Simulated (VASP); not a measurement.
# Geometry relaxation of AlN (part 2 of 2)

The same run, continued: AlN (2 atoms in the cell); Kohn-Sham DFT of a periodic cell, LDA, VASP PAW LDA potentials, recommended, no spin polarisation (VASP 6.6.1); cutoff 350 eV, 6×6×6 k-mesh, Gaussian smearing of 0.02 eV. The structure derives from a Materials Project entry.

Geometry of the input (Å; fractional positions):
```
0.0000  2.1840  2.1840
2.1840  0.0000  2.1840
2.1840  2.1840  0.0000
Al 0.0000  0.0000  0.0000
N  0.7500  0.7500  0.7500
```

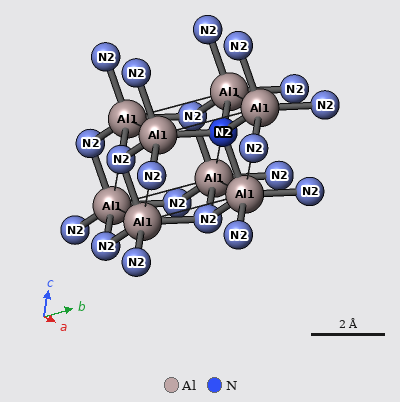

Figure 1. The geometry at step 2, counting from 0 (ball-and-stick view of the cell of the calculation, seen slightly off an axis; neighbours outside the cell are drawn fainter; atoms are numbered from 1 in the order of the input).

Parts of OUTCAR, continued:
```
   k-points           NKPTS =     16   k-points in BZ     NKDIM =     16   number of bands    NBANDS=      8
   number of dos      NEDOS =    301   number of ions     NIONS =      2
   total plane-waves  NPLWV =   8000
   dimension x,y,z NGX =    20 NGY =   20 NGZ =   20
   dimension x,y,z NGXF=    40 NGYF=   40 NGZF=   40
   ions per type =               1   1
   NGX,Y,Z   is equivalent  to a cutoff of  10.77, 10.77, 10.77 a.u.
   NGXF,Y,Z  is equivalent  to a cutoff of  21.53, 21.53, 21.53 a.u.
 SYSTEM =  AlN
   PREC   = accura    normal or accurate (medium, high low for compatibility)
   ISTART =      0    job   : 0-new  1-cont  2-samecut
   ICHARG =      2    charge: 1-file 2-atom 10-const
   ISPIN  =      1    spin polarized calculation?
   LNONCOLLINEAR =      F non collinear calculations
   LSORBIT =      F    spin-orbit coupling
   LASPH  =      T    aspherical Exc in radial PAW
   ENCUT  =  350.0 eV  25.72 Ry    5.07 a.u.   4.71  4.71  4.71*2*pi/ulx,y,z
   NELM   =    100;   NELMIN=  2; NELMDL= -5     # of ELM steps
   EDIFF  = 0.1E-06   stopping-criterion for ELM
   LREAL  =      F    real-space projection
   EDIFFG = -.2E-02   stopping-criterion for IOM
   NSW    =     80    number of steps for IOM
   IBRION =      2    ionic relax: 0-MD 1-quasi-New 2-CG
   NFREE  =      1    steps in history (QN), initial steepest desc. (CG)
   ISIF   =      3    stress and relaxation
   ISYM   =      2    0-nonsym 1-usesym 2-fastsym
   POTIM  = 0.5000    time-step for ionic-motion
   TEBEG  =    0.0;   TEEND  =   0.0 temperature during run
   PSTRESS=    0.0 pullay stress
   NELECT =       8.0000    total number of electrons
   NUPDOWN=      -1.0000    fix difference up-down
   EMIN   =  10.00;   EMAX   =-10.00  energy-range for DOS
   EFERMI =   0.00;   METHOD = LEGACY
   ISMEAR =     0;   SIGMA  =   0.02  broadening in eV -4-tet -1-fermi 0-gaus
   EFERMI_NEDOS =   21; number of points for ismear=-14 and -15
   IALGO  =     68    algorithm
   IMIX   =      4    mixing-type and parameters
     AMIX     =   0.40;   BMIX     =  1.00
     AMIX_MAG =   1.60;   BMIX_MAG =  1.00
  volume/ion in A,a.u.               =      10.42        70.30
  Fermi-wavevector in a.u.,A,eV,Ry     =   1.189899  2.248583 19.263943  1.415860
  Thomas-Fermi vector in A             =   2.325996
   LORBIT       =      0    0 simple, 1 ext, 2 COOP (PROOUT), +10 PAW based schemes
   GGA     = CA    functional components
   LHFCALC =     F    Hartree Fock is set to
   AEXX    =    0.0000 exact exchange contribution
   IVDW    =     0    specifies the selected vdW correction
   LEPSILON=     F    determine dielectric tensor
   LRPA    =     F    only Hartree local field effects (RPA)
 conjugate gradient relaxation of ions
 non-spin polarized calculation
 RMM-DIIS sequential band-by-band and
 Gauss-broadening in eV      SIGMA  =   0.02
  energy-cutoff  :      350.00
  volume of cell :       20.83
 maximum number of plane-waves:       331
   NGX =  9   NGY =  9   NGZ =  9

--------------------------------------- Ionic step        1  -------------------------------------------

 number of electron       7.9999997 magnetization

 Free energy of the ion-electron system (eV)
  ---------------------------------------------------
  ext. energy  EPLUGINS =         0.00000000
  ---------------------------------------------------
  free energy    TOTEN  =       -16.36158896 eV

  energy without entropy =      -16.36158896  energy(sigma->0) =      -16.36158896

------------------------ aborting loop because EDIFF is reached ----------------------------------------

  FORCE on cell =-STRESS in cart. coord.  units (eV):
  Direction    XX          YY          ZZ          XY          YZ          ZX
  --------------------------------------------------------------------------------------
  -------------------------------------------------------------------------------------
  Total       -1.6326098     -1.6326098     -1.6326098      0.0000000     -0.0000000      0.0000000
  in kB     -125.5477482   -125.5477482   -125.5477482      0.0000000     -0.0000000      0.0000000
  external PRESSURE =    -125.5477482 kB  Pullay stress =       0.0000000 kB

 VOLUME and BASIS-vectors are now :
 -----------------------------------------------------------------------------
  energy-cutoff  :      350.00
  volume of cell :       20.83
      direct lattice vectors                 reciprocal lattice vectors
     0.000000000  2.183993560  2.183993560    -0.228938404  0.228938404  0.228938404
     2.183993560  0.000000000  2.183993560     0.228938404 -0.228938404  0.228938404
     2.183993560  2.183993560  0.000000000     0.228938404  0.228938404 -0.228938404

 POSITION                                       TOTAL-FORCE (eV/Angst)
 -----------------------------------------------------------------------------------
      0.00000      0.00000      0.00000        -0.000000      0.000000      0.000000
      3.27599      3.27599      3.27599         0.000000     -0.000000     -0.000000
 -----------------------------------------------------------------------------------
    total drift:                               -0.000000     -0.000000     -0.000000

  FREE ENERGIE OF THE ION-ELECTRON SYSTEM (eV)
  ---------------------------------------------------
  free  energy   TOTEN  =       -16.3615889622 eV

  energy  without entropy=      -16.3615889622  energy(sigma->0) =      -16.36158896

--------------------------------------- Ionic step        2  -------------------------------------------

 number of electron       8.0000002 magnetization

------------------------ aborting loop because EDIFF is reached ----------------------------------------

  FORCE on cell =-STRESS in cart. coord.  units (eV):
  Direction    XX          YY          ZZ          XY          YZ          ZX
  --------------------------------------------------------------------------------------
  -------------------------------------------------------------------------------------
  Total        2.4577377      2.4577377      2.4577377      0.0000000      0.0000000      0.0000000
  in kB      213.2102908    213.2102908    213.2102908      0.0000000      0.0000000      0.0000000
  external PRESSURE =     213.2102908 kB  Pullay stress =       0.0000000 kB

 VOLUME and BASIS-vectors are now :
 -----------------------------------------------------------------------------
  energy-cutoff  :      350.00
  volume of cell :       18.47
      direct lattice vectors                 reciprocal lattice vectors
     0.000000000  2.097986332  2.097986332    -0.238323764  0.238323764  0.238323764
     2.097986332  0.000000000  2.097986332     0.238323764 -0.238323764  0.238323764
     2.097986332  2.097986332  0.000000000     0.238323764  0.238323764 -0.238323764

 POSITION                                       TOTAL-FORCE (eV/Angst)
 -----------------------------------------------------------------------------------
      2.09799      2.09799      0.00000         0.000000      0.000000      0.000000
      3.14698      3.14698      3.14698        -0.000000     -0.000000     -0.000000
 -----------------------------------------------------------------------------------
    total drift:                               -0.000001     -0.000001     -0.000000

  FREE ENERGIE OF THE ION-ELECTRON SYSTEM (eV)
  ---------------------------------------------------
  free  energy   TOTEN  =       -16.3178824337 eV

  energy  without entropy=      -16.3178824337  energy(sigma->0) =      -16.31788243

--------------------------------------- Ionic step        3  -------------------------------------------

 number of electron       8.0000003 magnetization

------------------------ aborting loop because EDIFF is reached ----------------------------------------

  FORCE on cell =-STRESS in cart. coord.  units (eV):
  Direction    XX          YY          ZZ          XY          YZ          ZX
  --------------------------------------------------------------------------------------
  -------------------------------------------------------------------------------------
  Total       -0.0303670     -0.0303670     -0.0303670      0.0000000      0.0000000     -0.0000000
  in kB       -2.4533607     -2.4533607     -2.4533607      0.0000000      0.0000000     -0.0000000
  external PRESSURE =      -2.4533607 kB  Pullay stress =       0.0000000 kB

 VOLUME and BASIS-vectors are now :
 -----------------------------------------------------------------------------
  energy-cutoff  :      350.00
  volume of cell :       19.83
      direct lattice vectors                 reciprocal lattice vectors
     0.000000000  2.148360258  2.148360258    -0.232735640  0.232735640  0.232735640
     2.148360258  0.000000000  2.148360258     0.232735640 -0.232735640  0.232735640
     2.148360258  2.148360258  0.000000000     0.232735640  0.232735640 -0.232735640

 POSITION                                       TOTAL-FORCE (eV/Angst)
 -----------------------------------------------------------------------------------
      0.00000      0.00000      0.00000        -0.000000     -0.000000     -0.000000
      3.22254      3.22254      3.22254         0.000000      0.000000      0.000000
 -----------------------------------------------------------------------------------
    total drift:                               -0.000001     -0.000001     -0.000001

  FREE ENERGIE OF THE ION-ELECTRON SYSTEM (eV)
  ---------------------------------------------------
  free  energy   TOTEN  =       -16.4029485720 eV

  energy  without entropy=      -16.4029485720  energy(sigma->0) =      -16.40294857

--------------------------------------- Ionic step        4  -------------------------------------------

 number of electron       8.0000003 magnetization

 Free energy of the ion-electron system (eV)
  ---------------------------------------------------
  ext. energy  EPLUGINS =         0.00000000
  ---------------------------------------------------
  free energy    TOTEN  =       -16.40296215 eV

  energy without entropy =      -16.40296215  energy(sigma->0) =      -16.40296215

 E-fermi :   6.2688     XC(G=0): -11.4878

 val. band max:        6.1814755855   @ k =   0.0000   0.0000   0.0000
 cond. band min:       9.4392324803   @ k =   0.5000   0.5000   0.0000
 fundamental gap:      3.2577568949
 Fermi energy:         6.2687531347

 k-point     1 :       0.0000    0.0000    0.0000
  band No.  band energies     occupation
      1      -8.9453      2.00000
      2       6.1815      2.00000
      3       6.1815      2.00000
      4       6.1815      2.00000
      5      10.8659      0.00000
      6      19.0330      0.00000
      7      19.0330      0.00000
      8      19.0330      0.00000

 k-point     2 :       0.1667    0.0000    0.0000
  band No.  band energies     occupation
      1      -8.5143      2.00000
      2       4.3207      2.00000
      3       6.0622      2.00000
      4       6.0622      2.00000
      5      12.2425      0.00000
      6      18.1360      0.00000
      7      19.1935      0.00000
      8      19.1935      0.00000

 k-point     3 :       0.3333    0.0000    0.0000
  band No.  band energies     occupation
      1      -7.4303      2.00000
      2       1.4885      2.00000
      3       5.8200      2.00000
      4       5.8200      2.00000
      5      13.5740      0.00000
      6      16.8884      0.00000
      7      18.0956      0.00000
      8      18.0956      0.00000

 k-point     4 :       0.5000    0.0000    0.0000
  band No.  band energies     occupation
      1      -6.6750      2.00000
      2       0.0758      2.00000
      3       5.7143      2.00000
      4       5.7143      2.00000
      5      13.9186      0.00000
      6      16.3463      0.00000
      7      17.4779      0.00000
      8      17.4779      0.00000

 k-point     5 :       0.1667    0.1667    0.0000
  band No.  band energies     occupation
      1      -8.3722      2.00000
      2       4.4804      2.00000
      3       5.6589      2.00000
      4       5.6589      2.00000
      5      12.4738      0.00000
      6      17.6508      0.00000
      7      18.9261      0.00000
      8      19.8036      0.00000

 [... the levels of 10 k-points are left out ...]

 k-point    16 :      -0.3333    0.5000    0.1667
  band No.  band energies     occupation
      1      -5.9181      2.00000
      2       1.7065      2.00000
      3       3.2857      2.00000
      4       3.5665      2.00000
      5      11.4594      0.00000
      6      16.6843      0.00000
      7      19.5390      0.00000
      8      19.7113      0.00000

------------------------ aborting loop because EDIFF is reached ----------------------------------------

  FORCE on cell =-STRESS in cart. coord.  units (eV):
  Direction    XX          YY          ZZ          XY          YZ          ZX
  --------------------------------------------------------------------------------------
  -------------------------------------------------------------------------------------
  Total        0.0028928      0.0028928      0.0028928      0.0000000      0.0000000      0.0000000
  in kB        0.2339419      0.2339419      0.2339419      0.0000000      0.0000000      0.0000000
  external PRESSURE =       0.2339419 kB  Pullay stress =       0.0000000 kB

 VOLUME and BASIS-vectors are now :
 -----------------------------------------------------------------------------
  energy-cutoff  :      350.00
  volume of cell :       19.81
      direct lattice vectors                 reciprocal lattice vectors
     0.000000000  2.147647592  2.147647592    -0.232812870  0.232812870  0.232812870
     2.147647592  0.000000000  2.147647592     0.232812870 -0.232812870  0.232812870
     2.147647592  2.147647592  0.000000000     0.232812870  0.232812870 -0.232812870

 POSITION                                       TOTAL-FORCE (eV/Angst)
 -----------------------------------------------------------------------------------
      2.14765      2.14765      0.00000         0.000000      0.000000      0.000000
      3.22147      3.22147      3.22147        -0.000000     -0.000000     -0.000000
 -----------------------------------------------------------------------------------
    total drift:                               -0.000001     -0.000001     -0.000001

  FREE ENERGIE OF THE ION-ELECTRON SYSTEM (eV)
  ---------------------------------------------------
  free  energy   TOTEN  =       -16.4029621491 eV

  energy  without entropy=      -16.4029621491  energy(sigma->0) =      -16.40296215

 reached required accuracy - stopping structural energy minimisation
```

CONTCAR:
```
AlN
   1.00000000000000
     0.0000000000000000    2.1476475919214617    2.1476475919214617
     2.1476475919214617    0.0000000000000000    2.1476475919214617
     2.1476475919214617    2.1476475919214617    0.0000000000000000
  Al              N
     1     1
Direct
     0.0000000000000000    0.0000000000000000    1.0000000000000000
     0.7500000000000000    0.7500000000000000    0.7500000000000000

  0.00000000E+00  0.00000000E+00  0.00000000E+00
  0.00000000E+00  0.00000000E+00  0.00000000E+00
```

Trajectory as extended XYZ (Å, eV, eV/Å), 4 frames, from step=0 to step=3:
```
2
Lattice="0.0000 2.1840 2.1840 2.1840 0.0000 2.1840 2.1840 2.1840 0.0000" Properties=species:S:1:pos:R:3:forces:R:3 step=0 energy=-16.36159
Al    0.0000    0.0000    0.0000    0.0000   0.0000   0.0000
N     3.2760    3.2760    3.2760    0.0000   0.0000   0.0000
2
Lattice="0.0000 2.0980 2.0980 2.0980 0.0000 2.0980 2.0980 2.0980 0.0000" Properties=species:S:1:pos:R:3:forces:R:3 step=1 energy=-16.31788
Al    2.0980    2.0980    0.0000    0.0000   0.0000   0.0000
N     3.1470    3.1470    3.1470    0.0000   0.0000   0.0000
2
Lattice="0.0000 2.1484 2.1484 2.1484 0.0000 2.1484 2.1484 2.1484 0.0000" Properties=species:S:1:pos:R:3:forces:R:3 step=2 energy=-16.40295
Al    0.0000    0.0000    0.0000    0.0000   0.0000   0.0000
N     3.2225    3.2225    3.2225    0.0000   0.0000   0.0000
2
Lattice="0.0000 2.1476 2.1476 2.1476 0.0000 2.1476 2.1476 2.1476 0.0000" Properties=species:S:1:pos:R:3:forces:R:3 step=3 energy=-16.40296
Al    2.1476    2.1476    0.0000    0.0000   0.0000   0.0000
N     3.2215    3.2215    3.2215    0.0000   0.0000   0.0000
```

Key numbers:

| quantity | value |
| --- | --- |
| outcome | converged |
| space group (tolerance 0.01 Å) | F-43m (216) |
| electrons treated | 8 |
| free energy | −16.4030 eV |
| Fermi energy | 6.269 eV |
| gap on the k-point mesh | 3.26 eV |
| pressure | 0.02 GPa |
| final volume | 19.81 Å³ |
| largest force (length of the vector) at the end | under 0.001 eV/Å |
| final cell | a = 3.037 Å, b = 3.037 Å, c = 3.037 Å, α = 60.00°, β = 60.00°, γ = 60.00° |
| hardware | 1 thread of AMD EPYC (Zen 3), 64 GiB of memory available, shared host |
| wall time | 5.7 s |
| peak memory | 0.08 GiB |

A closer look at the VASP input:

A setting needs another look in the VASP run above. ENCUT = 350 eV lies below the default cutoff (ENMAX) of the N potential. An incomplete basis shows most in the stress, where it acts as a false pressure (Pulay stress), and so also in a relaxed cell. The usual choice for stresses is about 1.3 times the largest ENMAX.

The run was repeated with this line in the INCAR, and nothing else changed:

```
ENCUT = 520
```

|  | first run | second run |
| --- | --- | --- |
| relaxed volume per atom (Å³) | 9.91 | 10.27 |
| relaxed length of the first cell vector (Å) | 3.037 | 3.074 |
| gap on the k mesh (eV) | 3.26 | 3.23 |

With the change the relaxed volume per atom grows by 0.36 Å³ (3.6 %). As far as this setting goes, the second run's values are the better ones. The other settings and the input cell are as before, and weren't tested.

Both runs used VASP 6.6.1, the later one in a build with local bug fixes that don't change this comparison. The second took 5.8 s on one core of an Intel Xeon 6975P-C, on a shared host.

The calculation was launched with:

```sh
cat potpaw_LDA.64/Al/POTCAR potpaw_LDA.64/N/POTCAR > POTCAR
mpirun -np 1 vasp_std > vasp.out
```
